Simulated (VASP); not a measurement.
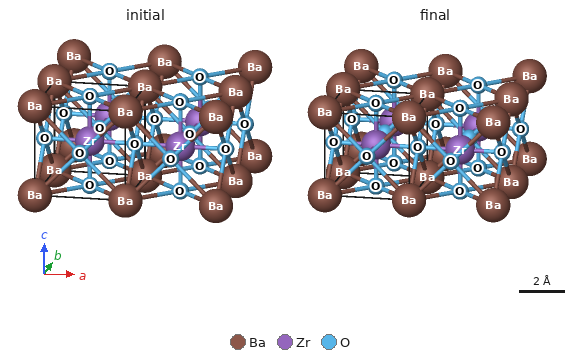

The structure of crystalline BaZrO$_{3}$ (a generated structure, set up in Pm-3m) before (left) and after (right) a relaxation, at one scale.

The picture is a ball-and-stick view of the cell of the calculation, repeated 2 × 2 × 1 with one cell outlined, seen slightly off an axis.

The run lets cell and atoms move.

Theory: Kohn-Sham DFT of a periodic cell, PBE, VASP PAW PBE potentials, recommended (VASP 6.6.1).

The input:
```
ALGO     = Fast           # electronic algorithm
EDIFF    = 1E-6           # SCF threshold, eV
EDIFFG   = -0.005         # ionic threshold
ENCUT    = 230            # plane-wave cutoff, eV
GGA      = PE             # functional
IBRION   = 2              # ionic algorithm
ISIF     = 3              # what is computed and relaxed
ISMEAR   = 0              # smearing method
KPAR     = 2            
LASPH    = True           # aspherical terms in the spheres
LCHARG   = False          # write CHGCAR
LREAL    = False          # projectors in reciprocal space
LWAVE    = False          # write WAVECAR
NELM     = 120            # most SCF steps
NSW      = 60             # ionic steps
PREC     = Accurate       # precision mode
SIGMA    = 0.02           # smearing width, eV
```

Run as
```bash
cat potpaw_PBE.64/Ba_sv/POTCAR potpaw_PBE.64/Zr_sv/POTCAR potpaw_PBE.64/O/POTCAR > POTCAR
mpirun -np 2 vasp_std > vasp.out
```

> What changed between the two?

No atom moves by more than 0.005 Å relative to the cell. The drawn cell changes as follows: a = b = c 4.200 → 3.905 Å (−7.0 %); the volume changes by −19.6 %. Among the contacts that change: Ba–Zr 3.637 → 3.382 Å, Ba–O 2.970 → 2.761 Å, O–Zr 2.100 → 1.953 Å. The space group stays Pm-3m (No. 221). The energy falls by 847 meV per atom in 8 geometry steps. All forces vanish by symmetry, so only the cell relaxes. Pressure: −82.15 GPa at the start and −0.03 GPa at the end. At step 1 the optimiser overshot: the energy rose above the start, and later steps came back. The volume changes by over a tenth within one run on a fixed set of plane waves, so the end point should be relaxed again from the new cell.

The PBE cell relaxation behind this (5 atoms in its input) took 4.4 min on 2 MPI ranks of Intel Xeon Platinum 8375C (Ice Lake). The host was shared with other jobs, which can slow a run.

Checking the settings:

There is a fault in the input of the VASP run above. ENCUT = 230 eV lies below the default cutoff (ENMAX) of the O potential. An incomplete basis shows most in the stress, where it acts as a false pressure (Pulay stress), and so also in a relaxed cell. The usual choice for stresses is about 1.3 times the largest ENMAX.

The run was repeated with this line in the INCAR, all else as before:

```
ENCUT = 520
```

|  | first run | second run |
| --- | --- | --- |
| relaxed volume per atom (Å³) | 11.91 | 15.20 |
| relaxed length of the first cell vector (Å) | 3.905 | 4.236 |
| gap on the k mesh (eV) | 3.38 | 3.12 |

With the change the relaxed volume per atom grows by 3.29 Å³ (28 %) and the gap falls by 0.26 eV. As far as this setting goes, the second run's values are the better ones. The other settings and the input cell are as before, and weren't tested. The table's cell vectors are those of the input file, which needn't be the axes named or drawn above.

Both runs used VASP 6.6.1, the later one in a build with local bug fixes that don't change this comparison. The second took 134 s on one core of an Intel Xeon 6975P-C, on a shared host.
